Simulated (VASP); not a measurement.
# FeGe7 in VASP: relaxation of the atoms with PBE

Aim: the relaxation of the atoms of FeGe7 with PBE.

All numbers are computed with VASP 6.6.1; they aren't measurements. Logs are shortened: lines on timing, memory, paths and dates and some standing lists are left out, and cuts for length are marked.

## 1. Starting point

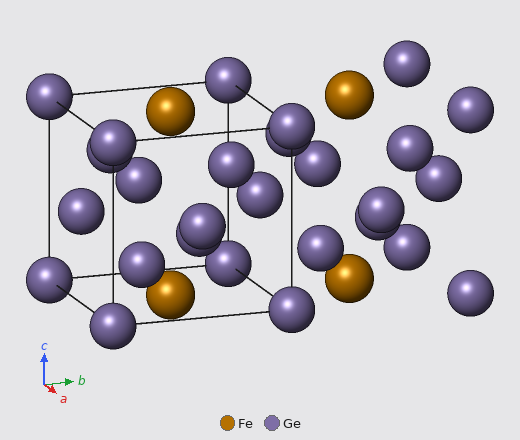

The structure, seen slightly off an axis (iron orange, germanium purple).

## 2. Relaxation of the atoms, PBE, collinear spin, ferromagnetic start

INCAR reads:

```
ALGO = Normal
AMIX = 0.2
AMIX_MAG = 0.8
BMIX = 1E-4
BMIX_MAG = 1E-4
EDIFF = 1E-6
EDIFFG = -0.025
ENCUT = 450
GGA = PE
IBRION = 2
ICORELEVEL = 1
ISIF = 2
ISMEAR = 1
ISPIN = 2
ISYM = 0
KPAR = 2
LASPH = True
LCHARG = False
LMAXMIX = 4
LORBIT = 11
LREAL = Auto
LWAVE = False
MAGMOM = 4 0 0 0 0 0 0 0
NELM = 150
NSW = 70
PREC = Normal
SIGMA = 0.1
```

KPOINTS reads:

```
k-points
0
Gamma
  5 5 5
```

POSCAR reads:

```
FeGe7
1.0
    0.0000000000      0.0000000000     -5.7610020000
    0.0000000000     -5.7610020000      0.0000000000
   -5.7610020000      0.0000000000      0.0000000000
Fe Ge
1 7
Direct
    0.5000000000      0.5000000000      0.0000000000
    0.5000000000      0.0000000000      0.5000000000
    0.0000000000      0.5000000000      0.5000000000
    0.0000000000      0.0000000000      0.0000000000
    0.2500000000      0.2500000000      0.7500000000
    0.2500000000      0.7500000000      0.2500000000
    0.7500000000      0.2500000000      0.2500000000
    0.7500000000      0.7500000000      0.7500000000
```

Potentials or basis: VASP PAW PBE potentials, release 64 (Fe, Ge_d).

Launch:

```console
$ cat potpaw_PBE.64/Fe/POTCAR potpaw_PBE.64/Ge_d/POTCAR > POTCAR
$ mpirun -np 2 vasp_std > vasp.out
```

OUTCAR:

```text
AMIX = 0.2
   AMIX_MAG = 0.8
   EDIFF = 1E-6
   EDIFFG = -0.025
   ENCUT = 450
   GGA = PE
   IBRION = 2
   ISIF = 2
   ISMEAR = 1
   ISPIN = 2
   ISYM = 0
   LASPH = True
   LORBIT = 11
   LREAL = Auto
   NELM = 150
   NSW = 70
   PREC = Normal

 ion  position               nearest neighbor table
   1  0.500  0.500  0.000-   5 2.49   6 2.49   7 2.49   8 2.49
   2  0.500  0.000  0.500-   5 2.49   6 2.49   7 2.49   8 2.49
   3  0.000  0.500  0.500-   5 2.49   6 2.49   7 2.49   8 2.49
   4  0.000  0.000  0.000-   5 2.49   6 2.49   7 2.49   8 2.49
   5  0.250  0.250  0.750-   1 2.49   2 2.49   3 2.49   4 2.49
   6  0.250  0.750  0.250-   1 2.49   2 2.49   3 2.49   4 2.49
   7  0.750  0.250  0.250-   1 2.49   2 2.49   3 2.49   4 2.49
   8  0.750  0.750  0.750-   1 2.49   2 2.49   3 2.49   4 2.49

IMPORTANT INFORMATION: All symmetrisations will be switched off!
NOSYMM: (Re-)initialisation of all symmetry stuff for point group C_1.

----------------------------------------------------------------------------------------

                                     Primitive cell

  volume of cell :     191.2027

  direct lattice vectors                    reciprocal lattice vectors
     0.000000000  0.000000000 -5.761002000     0.000000000  0.000000000 -0.173580915
     0.000000000 -5.761002000  0.000000000     0.000000000 -0.173580915  0.000000000
    -5.761002000  0.000000000  0.000000000    -0.173580915  0.000000000  0.000000000

  length of vectors
     5.761002000  5.761002000  5.761002000     0.173580915  0.173580915  0.173580915

  position of ions in fractional coordinates (direct lattice)
     0.500000000  0.500000000  0.000000000
     0.500000000  0.000000000  0.500000000
     0.000000000  0.500000000  0.500000000
     0.000000000  0.000000000  0.000000000
     0.250000000  0.250000000  0.750000000
     0.250000000  0.750000000  0.250000000
     0.750000000  0.250000000  0.250000000
     0.750000000  0.750000000  0.750000000

  ion indices of the primitive-cell ions
   primitive index   ion index
                 1           1
                 2           2
                 3           3
                 4           4
                 5           5
                 6           6
                 7           7
                 8           8

----------------------------------------------------------------------------------------

 KPOINTS: k-points

[... 97 lines left out ...]
   LRPA    =     F    only Hartree local field effects (RPA)
 conjugate gradient relaxation of ions
 spin polarized calculation
 Methfessel and Paxton  Order N= 1 SIGMA  =   0.10
  energy-cutoff  :      450.00
  volume of cell :      191.20
 maximum number of plane-waves:      4158
   NGX = 19   NGY = 19   NGZ = 19

--------------------------------------- Ionic step        1  -------------------------------------------

 number of electron     106.0000813 magnetization       2.3485157

 Free energy of the ion-electron system (eV)
  ---------------------------------------------------
  entropy T*S    EENTRO =        -0.00259293
  ext. energy  EPLUGINS =         0.00000000
  ---------------------------------------------------
  free energy    TOTEN  =       -37.85212802 eV

  energy without entropy =      -37.84953508  energy(sigma->0) =      -37.85126371

------------------------ aborting loop because EDIFF is reached ----------------------------------------

  FORCE on cell =-STRESS in cart. coord.  units (eV):
  Direction    XX          YY          ZZ          XY          YZ          ZX
  --------------------------------------------------------------------------------------
  -------------------------------------------------------------------------------------
  Total       -1.9230539     -1.9219571     -1.9241006     -0.0000137     -0.0000300      0.0000097
  in kB      -16.1141711    -16.1049799    -16.1229416     -0.0001145     -0.0002512      0.0000814
  external PRESSURE =     -16.1140308 kB  Pullay stress =       0.0000000 kB
[... 71 lines left out ...]
--------------------------------------- Ionic step        3  -------------------------------------------

 number of electron     105.9999581 magnetization       2.1290878

 Free energy of the ion-electron system (eV)
  ---------------------------------------------------
  entropy T*S    EENTRO =         0.00152172
  ext. energy  EPLUGINS =         0.00000000
  ---------------------------------------------------
  free energy    TOTEN  =       -37.96771580 eV

  energy without entropy =      -37.96923753  energy(sigma->0) =      -37.96822304

 the core state eigenenergies are
   1-  1s  -6988.3069  2s   -809.2903  2p   -688.0465  3s    -83.2652  3p    -49.3532

   2-  1s -10951.1470  2s  -1362.9347  2p  -1189.8007  3s   -159.8342  3p   -106.9627

   3-  1s -10951.1470  2s  -1362.9348  2p  -1189.8008  3s   -159.8343  3p   -106.9628
[... 7 lines left out ...]
   7-  1s -10950.9902  2s  -1362.7881  2p  -1189.6530  3s   -159.6870  3p   -106.8155

   8-  1s -10950.9902  2s  -1362.7881  2p  -1189.6530  3s   -159.6870  3p   -106.8155

 E-fermi :   3.6263     XC(G=0):  -9.6349

 val. band max:        3.6094814962   @ k =   0.4000   0.2000   0.4000
 cond. band min:       3.6676798903   @ k =   0.0000   0.4000   0.4000
 fundamental gap:      0.0581983941
 Fermi energy:         3.6263479334

 spin component 1

 k-point     1 :       0.0000    0.0000    0.0000
  band No.  band energies     occupation
      1     -20.7751      1.00000
      2     -20.7751      1.00000
      3     -20.7751      1.00000
      4     -20.7684      1.00000
      5     -20.7684      1.00000
      6     -20.7684      1.00000
[... 1621 lines left out ...]
     64       8.9155      0.00000
     65       9.1989      0.00000

 [... further k-points ...]

 spin component 2

 k-point     1 :       0.0000    0.0000    0.0000
  band No.  band energies     occupation
      1     -20.7750      1.00000
      2     -20.7750      1.00000
      3     -20.7750      1.00000
      4     -20.7676      1.00000
      5     -20.7675      1.00000
      6     -20.7675      1.00000
[... 1658 lines left out ...]
  FREE ENERGIE OF THE ION-ELECTRON SYSTEM (eV)
  ---------------------------------------------------
  free  energy   TOTEN  =       -37.9677158027 eV

  energy  without entropy=      -37.9692375266  energy(sigma->0) =      -37.96822304

 reached required accuracy - stopping structural energy minimisation

 total charge

# of ion       s       p       d       tot
------------------------------------------
    1        0.458   0.328   6.251   7.037
    2        1.156   1.145  10.011  12.311
    3        1.156   1.145  10.011  12.311
    4        1.156   1.145  10.011  12.311
    5        1.159   1.165  10.012  12.336
    6        1.159   1.165  10.012  12.336
    7        1.159   1.165  10.012  12.336
    8        1.159   1.165  10.012  12.336
--------------------------------------------------
tot          8.559   8.423  76.335  93.317

 magnetization (x)

# of ion       s       p       d       tot
------------------------------------------
    1        0.026   0.007   2.247   2.279
    2        0.005   0.009  -0.002   0.013
    3        0.005   0.009  -0.002   0.013
    4        0.005   0.009  -0.002   0.013
    5       -0.001  -0.064   0.004  -0.062
    6       -0.001  -0.064   0.004  -0.062
    7       -0.001  -0.064   0.004  -0.062
    8       -0.001  -0.064   0.004  -0.062
--------------------------------------------------
tot          0.036  -0.222   2.258   2.072
```

Run time: 10 min. Hardware: 2 MPI ranks of Intel Xeon 6975P-C (Granite Rapids), shared host; peak memory 0.72 GiB.

What came out:

| Quantity | Value |
| --- | --- |
| Free energy | -37.9677 eV |
| Energy gained by relaxing | 14.4 meV/atom |
| Ionic steps | 3 |
| Pressure after relaxing | -2.4 GPa |
| Largest force after relaxing | 0.004 eV/Å |
| Band gap on the k mesh | none (metal or under the smearing width) |
| Net moment | 2.13 μB per cell |
| Site moments | Fe +2.28; Ge +0.01, -0.06 μB |
| Valence electrons inside the program's atomic spheres | Fe 7.04; Ge 12.31, 12.34 |

Forces in eV/Å, atoms in the order of the input:
```
Fe   0.000  0.000  0.000
Ge   0.000  0.000  0.000
Ge   0.000  0.000  0.000
Ge   0.000  0.000  0.000
Ge  -0.003 -0.003 -0.003
Ge   0.003  0.003 -0.003
Ge   0.003 -0.003  0.003
Ge  -0.003  0.003  0.003
```

The path:
| step | energy change (eV) | largest force (eV/Å) | pressure (GPa) |
| --- | --- | --- | --- |
| 1 | 0.0000 | 0.6808 | -1.61 |
| 2 | -0.0720 | 0.4172 | -2.05 |
| 3 | -0.1156 | 0.0045 | -2.37 |

Final structure:
```xyz
8
Lattice="0.0000 0.0000 -5.7610 0.0000 -5.7610 0.0000 -5.7610 0.0000 0.0000" Properties=species:S:1:pos:R:3 pbc="T T T"
Fe   -5.7610   -2.8805   -2.8805
Ge   -2.8805    0.0000   -2.8805
Ge   -2.8805   -2.8805   -5.7610
Ge   -5.7610    0.0000   -5.7610
Ge   -4.3697   -1.4892   -1.4892
Ge   -1.3913   -4.2718   -1.4892
Ge   -1.3913   -1.4892   -4.2718
Ge   -4.3697   -4.2718   -4.2718
```

Core levels (eV, on the scale of the bands):
```
atom                                                     levels
1 Fe       1s -6988.3, 2s -809.3, 2p -688.0, 3s -83.3, 3p -49.4
2 Ge  1s -10951.1, 2s -1362.9, 2p -1189.8, 3s -159.8, 3p -107.0
3 Ge  1s -10951.1, 2s -1362.9, 2p -1189.8, 3s -159.8, 3p -107.0
4 Ge  1s -10951.1, 2s -1362.9, 2p -1189.8, 3s -159.8, 3p -107.0
5 Ge  1s -10951.0, 2s -1362.8, 2p -1189.7, 3s -159.7, 3p -106.8
6 Ge  1s -10951.0, 2s -1362.8, 2p -1189.7, 3s -159.7, 3p -106.8
```

The «fundamental gap» in VASP's log is the distance between the sampled levels on either side of the Fermi energy, which even a metal has on a finite mesh.

A second look at the settings:

The output of the VASP run above holds a warning:

```
You have a (more or less) 'small supercell' and for smaller cells
it is recommended to use the reciprocal-space projection scheme!
The real-space optimization is not efficient for small cells and it
is also less accurate ...
Therefore, set LREAL=.FALSE. in the INCAR file.
```

LREAL = Auto evaluates the projectors on a real-space grid. That approximation is meant to save time in large cells, and LREAL = .FALSE. avoids its error.

So the calculation was run again with this line in the INCAR, all else as before:

```
LREAL = .FALSE.
```

The warning no longer appears.

|  | first run | second run |
| --- | --- | --- |
| energy per atom, σ → 0 (eV) | -4.7460 | -4.7455 |
| pressure (GPa) | -2.37 | -2.38 |
| size of the cell's net moment (μB) | 2.13 | 2.13 |

Here the values hardly move, which could only be known by checking.

Both runs used VASP 6.6.1, the later one in a build with local bug fixes. The second took 26 min on one core of an Intel Xeon Platinum 8375C, on a shared host.
